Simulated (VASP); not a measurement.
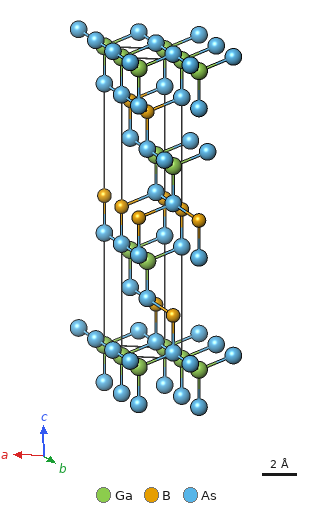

Solid GaBAs2 (a generated structure, set up in R3m), before the relaxation. Style: ball-and-stick. Shown: the conventional cell (3 times the calculation's cell), repeated 1 × 2 × 1 with one cell outlined, from a free direction. Lengths and directions refer to the drawn axes.

The run lets cell and atoms move.

Method: Kohn-Sham DFT of a periodic cell, PBEsol, VASP PAW PBE potentials, recommended (VASP).

The input:
```
SYSTEM = GaBAs2
  PREC = Accurate
  ENCUT = 200
  EDIFF = 1E-7
  ISMEAR = 0
  SIGMA = 0.02
  LREAL = .False.
  LASPH = .True.
  NELM = 100
  ALGO = Normal
  ISIF = 3
  LWAVE = .False.
  LCHARG = .False.
  GGA = PS
  IBRION = 2
  NSW = 40
  EDIFFG = -0.02
```

Launched with:
```bash
cat potpaw_PBE.64/Ga_d/POTCAR potpaw_PBE.64/B/POTCAR potpaw_PBE.64/As/POTCAR > POTCAR
mpirun -np 1 vasp_std > vasp.out
```

The structure:
```xyz
4
Lattice="0.0000 2.6318 -2.6318 -2.6318 2.6318 0.0000 2.6318 5.2636 2.6318" Properties=species:S:1:pos:R:3 pbc="T T T"
Ga    0.0000    0.0000    0.0000
B     0.0000    5.2636    0.0000
As   -1.3159    3.9477   -1.3159
As    1.3159    3.9477    1.3159
```

Question: Predict the outcome.

Answer: An As atom moves most relative to the cell: 0.21 Å along +c. By element the largest moves are As 0.21 Å, Ga 0.04 Å, B 0.01 Å. Cell: a = b 3.722 → 3.553 Å (−4.5 %), c 18.234 → 17.797 Å (−2.4 %). Volume −11.1 %. Some distances before and after: As–As 3.722 → 3.314 Å, As–B 2.279 → 2.011 Å, As–B 2.279 → 2.135 Å, As–Ga 2.279 → 2.337 Å. Among the angles between lasting bonds that change: Ga–As–Ga 109.5° → 102.5°, As–Ga–As 109.5° → 102.5°, Ga–As–B 109.5° → 115.8°. The space group stays R3m (No. 160). Over 13 geometry steps the energy falls by 1.076 eV per cell of the calculation. Largest force component: 1.7 eV/Å at the start, 0.01 eV/Å at the end. Pressure: −17.80 GPa at the start and −0.04 GPa at the end. At step 1 the optimiser overshot: the energy rose above the start, and later steps came back. The volume changes by over a tenth within one run on a fixed set of plane waves, so the end point should be relaxed again from the new cell.

The end point in the same view:

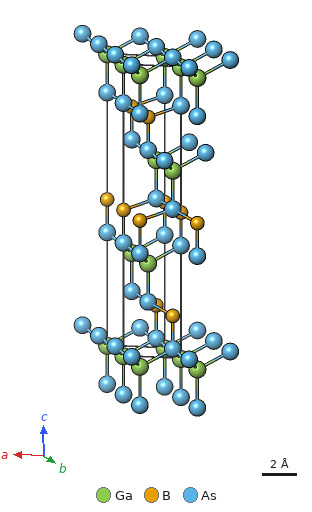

Run time: the PBEsol cell relaxation behind this (4 atoms in its input) took 97 s of wall time on one MPI rank of Intel Xeon 6975P-C (Granite Rapids). The host was shared with other jobs, which can slow a run.

A second look at the settings:

A setting needs another look in the VASP run above. ENCUT = 200 eV lies below the default cutoff (ENMAX) of the B potential. An incomplete basis shows most in the stress, where it acts as a false pressure (Pulay stress), and so also in a relaxed cell. The usual choice for stresses is about 1.3 times the largest ENMAX.

The run was repeated with this line in the INCAR, and nothing else changed:

```
ENCUT = 420
```

|  | first run | second run |
| --- | --- | --- |
| relaxed volume per atom (Å³) | 16.21 | 17.98 |
| relaxed length of the first cell vector (Å) | 3.553 | 3.681 |
| relaxed length of the third cell vector (Å) | 6.277 | 6.486 |

With the change the relaxed volume per atom grows by 1.77 Å³ (11 %). As far as this setting goes, the second run's values are the better ones. The other settings and the input cell are as before, and weren't tested. The table's cell vectors are those of the input file, which needn't be the axes named or drawn above.

Both runs used VASP 6.6.1, the later one in a build with local bug fixes that don't change this comparison. The second took 227 s on one core of an Intel Xeon 6975P-C, on a shared host.
